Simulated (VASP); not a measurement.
AlGaAs$_{2}$: geometry relaxation (part 5 of 5)

The same run, continued: AlGaAs$_{2}$ (interface cell, 16 atoms in the cell); Kohn-Sham DFT of a periodic cell, LDA, VASP PAW LDA potentials, recommended, no spin polarisation (VASP 6.6.1); cutoff 220 eV, 3×2×1 k-mesh, Gaussian smearing of 0.05 eV. 

Geometry of the input (Å; fractional positions):
```
4.0397  0.0000  0.0000
0.0000  5.7130  0.0000
0.0000  0.0000  16.1597
Al 0.0000  0.0000  0.0000
Al 0.5000  0.5000  0.1232
Al -0.0000  0.0000  0.2464
Al 0.5000  0.5000  0.3696
As -0.0000  0.2500  0.1232
As 0.5000  0.7500  0.0000
As -0.0000  0.2500  0.3696
As 0.5000  0.7500  0.2464
As -0.0000  0.2500  0.6196
As 0.5000  0.7500  0.4928
As -0.0000  0.2500  0.8732
As 0.5000  0.7500  0.7464
Ga -0.0000  0.0000  0.4928
Ga 0.5000  0.5000  0.6196
Ga -0.0000  0.0000  0.7464
Ga 0.5000  0.5000  0.8732
```

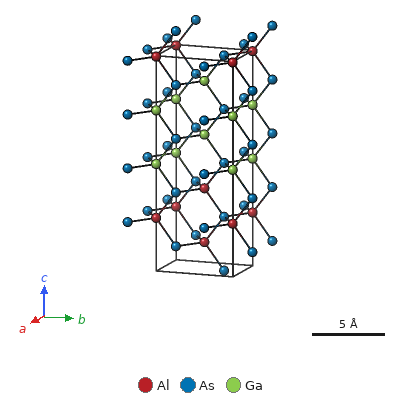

Figure 1. The geometry at step 10, counting from 0 (ball-and-stick view of the cell of the calculation, seen slightly off an axis; bonded neighbours outside the cell are drawn too).

### Trajectory as extended XYZ, continued
```
16
Lattice="4.0397 0.0000 0.0000 0.0000 5.7130 0.0000 0.0000 0.0000 15.3155" Properties=species:S:1:pos:R:3:forces:R:3 step=7 energy=-79.36728
Al    0.0000    5.6888   15.2621    0.0000   0.0054  -0.0204
Al    2.0198    2.8381    1.8617    0.0000  -0.1160   0.0387
Al    0.0000    5.6896    3.7779    0.0000  -0.0598  -0.0249
Al    2.0198    2.8382    5.6931    0.0000  -0.1298  -0.0632
As    0.0000    1.4473    1.8672    0.0000   0.0783  -0.0576
As    2.0198    4.3047   15.2693    0.0000   0.0104  -0.1759
As    0.0000    1.4452    5.6841    0.0000   0.0927   0.1172
As    2.0198    4.3091    3.7753    0.0000   0.0200   0.0089
As    0.0000    1.4554    9.5099    0.0000  -0.1120   0.0516
As    2.0198    4.3093    7.5931    0.0000  -0.0169   0.2085
As    0.0000    1.4573   13.3477    0.0000  -0.1183  -0.0611
As    2.0198    4.3062   11.4309    0.0000  -0.0319  -0.0076
Ga    0.0000    5.6891    7.6055    0.0000   0.0486  -0.0073
Ga    2.0198    2.8299    9.5168    0.0000   0.1365  -0.0521
Ga    0.0000    5.6920   11.4281    0.0000   0.0703   0.0098
Ga    2.0198    2.8297   13.3399    0.0000   0.1224   0.0353
16
Lattice="4.0397 0.0000 0.0000 0.0000 5.7130 0.0000 0.0000 0.0000 15.3507" Properties=species:S:1:pos:R:3:forces:R:3 step=8 energy=-79.37125
Al    0.0000    5.6895   15.3086    0.0000   0.0113  -0.0524
Al    2.0198    2.8337    1.8739    0.0000  -0.0396  -0.0087
Al    0.0000    5.6867    3.7855    0.0000  -0.0108  -0.0113
Al    2.0198    2.8335    5.6964    0.0000  -0.0468   0.0000
As    0.0000    1.4520    1.8781    0.0000   0.0163  -0.0624
As    2.0198    4.3049   15.3125    0.0000  -0.0041  -0.1340
As    0.0000    1.4499    5.6906    0.0000   0.0254   0.0962
As    2.0198    4.3118    3.7834    0.0000  -0.0114   0.0076
As    0.0000    1.4486    9.5249    0.0000  -0.0455   0.0595
As    2.0198    4.3077    7.6035    0.0000  -0.0138   0.1482
As    0.0000    1.4505   13.3857    0.0000  -0.0505  -0.0671
As    2.0198    4.3017   11.4579    0.0000  -0.0070  -0.0086
Ga    0.0000    5.6912    7.6103    0.0000   0.0299   0.0462
Ga    2.0198    2.8361    9.5298    0.0000   0.0629   0.0062
Ga    0.0000    5.6964   11.4555    0.0000   0.0291   0.0006
Ga    2.0198    2.8358   13.3805    0.0000   0.0547  -0.0202
16
Lattice="4.0397 0.0000 0.0000 0.0000 5.7130 0.0000 0.0000 0.0000 15.3669" Properties=species:S:1:pos:R:3:forces:R:3 step=9 energy=-79.37491
Al    0.0000    5.6895   15.3200    0.0000   0.0197  -0.0446
Al    2.0198    2.8342    1.8732    0.0000  -0.0278  -0.0072
Al    0.0000    5.6874    3.7896    0.0000   0.0027  -0.0084
Al    2.0198    2.8340    5.7055    0.0000  -0.0351   0.0002
As    0.0000    1.4509    1.8767    0.0000   0.0083  -0.0485
As    2.0198    4.3048   15.3231    0.0000  -0.0151  -0.1100
As    0.0000    1.4490    5.7007    0.0000   0.0159   0.0787
As    2.0198    4.3107    3.7877    0.0000  -0.0216   0.0056
As    0.0000    1.4498    9.5384    0.0000  -0.0582   0.0470
As    2.0198    4.3079    7.6169    0.0000  -0.0261   0.1224
As    0.0000    1.4516   13.3960    0.0000  -0.0649  -0.0526
As    2.0198    4.3030   11.4695    0.0000  -0.0192  -0.0062
Ga    0.0000    5.6911    7.6232    0.0000   0.0394   0.0316
Ga    2.0198    2.8354    9.5428    0.0000   0.0742  -0.0017
Ga    0.0000    5.6956   11.4672    0.0000   0.0399   0.0031
Ga    2.0198    2.8350   13.3910    0.0000   0.0679  -0.0095
16
Lattice="4.0397 0.0000 0.0000 0.0000 5.7130 0.0000 0.0000 0.0000 15.4072" Properties=species:S:1:pos:R:3:forces:R:3 step=10 energy=-79.37905
Al    0.0000    5.6895   15.3484    0.0000   0.0417  -0.0270
Al    2.0198    2.8357    1.8714    0.0000   0.0012  -0.0047
Al    0.0000    5.6892    3.7998    0.0000   0.0358  -0.0017
Al    2.0198    2.8352    5.7282    0.0000  -0.0059   0.0009
As    0.0000    1.4481    1.8731    0.0000  -0.0094  -0.0156
As    2.0198    4.3044   15.3498    0.0000  -0.0404  -0.0518
As    0.0000    1.4466    5.7259    0.0000  -0.0055   0.0352
As    2.0198    4.3080    3.7986    0.0000  -0.0450   0.0001
As    0.0000    1.4528    9.5720    0.0000  -0.0879   0.0154
As    2.0198    4.3085    7.6503    0.0000  -0.0549   0.0582
As    0.0000    1.4543   13.4218    0.0000  -0.0994  -0.0176
As    2.0198    4.3061   11.4986    0.0000  -0.0479  -0.0012
Ga    0.0000    5.6910    7.6558    0.0000   0.0620   0.0113
Ga    2.0198    2.8339    9.5751    0.0000   0.0980  -0.0090
Ga    0.0000    5.6937   11.4965    0.0000   0.0615   0.0061
Ga    2.0198    2.8331   13.4172    0.0000   0.0963   0.0015
16
Lattice="4.0397 0.0000 0.0000 0.0000 5.7130 0.0000 0.0000 0.0000 15.4008" Properties=species:S:1:pos:R:3:forces:R:3 step=11 energy=-79.38088
Al    0.0000    5.6909   15.3385    0.0000   0.0113  -0.0163
Al    2.0198    2.8360    1.8689    0.0000  -0.0026  -0.0119
Al    0.0000    5.6907    3.7983    0.0000   0.0182   0.0034
Al    2.0198    2.8353    5.7275    0.0000  -0.0066   0.0112
As    0.0000    1.4471    1.8699    0.0000   0.0015  -0.0060
As    2.0198    4.3030   15.3388    0.0000  -0.0128  -0.0121
As    0.0000    1.4458    5.7270    0.0000   0.0028   0.0120
As    2.0198    4.3060    3.7972    0.0000  -0.0213  -0.0008
As    0.0000    1.4507    9.5704    0.0000  -0.0323   0.0058
As    2.0198    4.3068    7.6520    0.0000  -0.0188   0.0104
As    0.0000    1.4517   13.4136    0.0000  -0.0401  -0.0046
As    2.0198    4.3053   11.4936    0.0000  -0.0105  -0.0007
Ga    0.0000    5.6930    7.6558    0.0000   0.0217   0.0072
Ga    2.0198    2.8366    9.5725    0.0000   0.0366   0.0027
Ga    0.0000    5.6952   11.4917    0.0000   0.0157   0.0034
Ga    2.0198    2.8357   13.4096    0.0000   0.0373  -0.0035
16
Lattice="4.0397 0.0000 0.0000 0.0000 5.7130 0.0000 0.0000 0.0000 15.3978" Properties=species:S:1:pos:R:3:forces:R:3 step=12 energy=-79.38115
Al    0.0000    5.6915   15.3338    0.0000  -0.0034  -0.0112
Al    2.0198    2.8362    1.8678    0.0000  -0.0048  -0.0154
Al    0.0000    5.6914    3.7975    0.0000   0.0097   0.0058
Al    2.0198    2.8353    5.7272    0.0000  -0.0072   0.0161
As    0.0000    1.4467    1.8684    0.0000   0.0063  -0.0016
As    2.0198    4.3024   15.3335    0.0000  -0.0001   0.0068
As    0.0000    1.4455    5.7274    0.0000   0.0065   0.0009
As    2.0198    4.3050    3.7965    0.0000  -0.0105  -0.0012
As    0.0000    1.4497    9.5697    0.0000  -0.0063   0.0012
As    2.0198    4.3061    7.6528    0.0000  -0.0020  -0.0125
As    0.0000    1.4505   13.4096    0.0000  -0.0124   0.0016
As    2.0198    4.3049   11.4912    0.0000   0.0069  -0.0006
Ga    0.0000    5.6939    7.6557    0.0000   0.0030   0.0061
Ga    2.0198    2.8380    9.5712    0.0000   0.0090   0.0084
Ga    0.0000    5.6959   11.4894    0.0000  -0.0051   0.0022
Ga    2.0198    2.8369   13.4061    0.0000   0.0105  -0.0066
```

### Results in brief

```csv
quantity,value
outcome,converged
electrons treated,104
free energy,−79.3811 eV
gap on the k-point mesh,0.79 eV
final volume,355.36 Å³
largest force (length of the vector) at the end,0.018 eV/Å
wall time,34 s (CPU time 4.5 min)
peak memory,0.18 GiB
```

Hardware used: 8 MPI ranks of Intel Xeon Platinum 8559C (Emerald Rapids). The host was shared with other jobs.

Follow-up:

There is a fault in the input of the VASP run above. ENCUT = 220 eV lies below the default cutoff (ENMAX) of the Ga_d potential. An incomplete basis shows most in the stress, where it acts as a false pressure (Pulay stress), and so also in a relaxed cell. The usual choice for stresses is about 1.3 times the largest ENMAX.

So the calculation was run again with this line in the INCAR, all else as before:

```
ENCUT = 380
```

|  | first run | second run |
| --- | --- | --- |
| relaxed volume per atom (Å³) | 22.21 | 22.81 |
| relaxed length of the third cell vector (Å) | 15.398 | 15.815 |
| gap on the k mesh (eV) | 0.79 | 0.83 |

With the change the relaxed volume per atom grows by 0.60 Å³ (2.7 %). As far as this setting goes, the second run's values are the better ones. The other settings and the input cell are as before, and weren't tested. The table's cell vectors are those of the input file, which needn't be the axes named or drawn above. Both runs hold part of the cell fixed (LATTICE_CONSTRAINTS).

Both runs used VASP 6.6.1, the later one in a build with local bug fixes that don't change this comparison. The second took 6.0 min on one core of an Intel Xeon 6975P-C, on a shared host.

The run was launched with:

```sh
cat potpaw_LDA.64/Al/POTCAR potpaw_LDA.64/As/POTCAR potpaw_LDA.64/Ga_d/POTCAR > POTCAR
mpirun -np 8 vasp_std > vasp.out
```
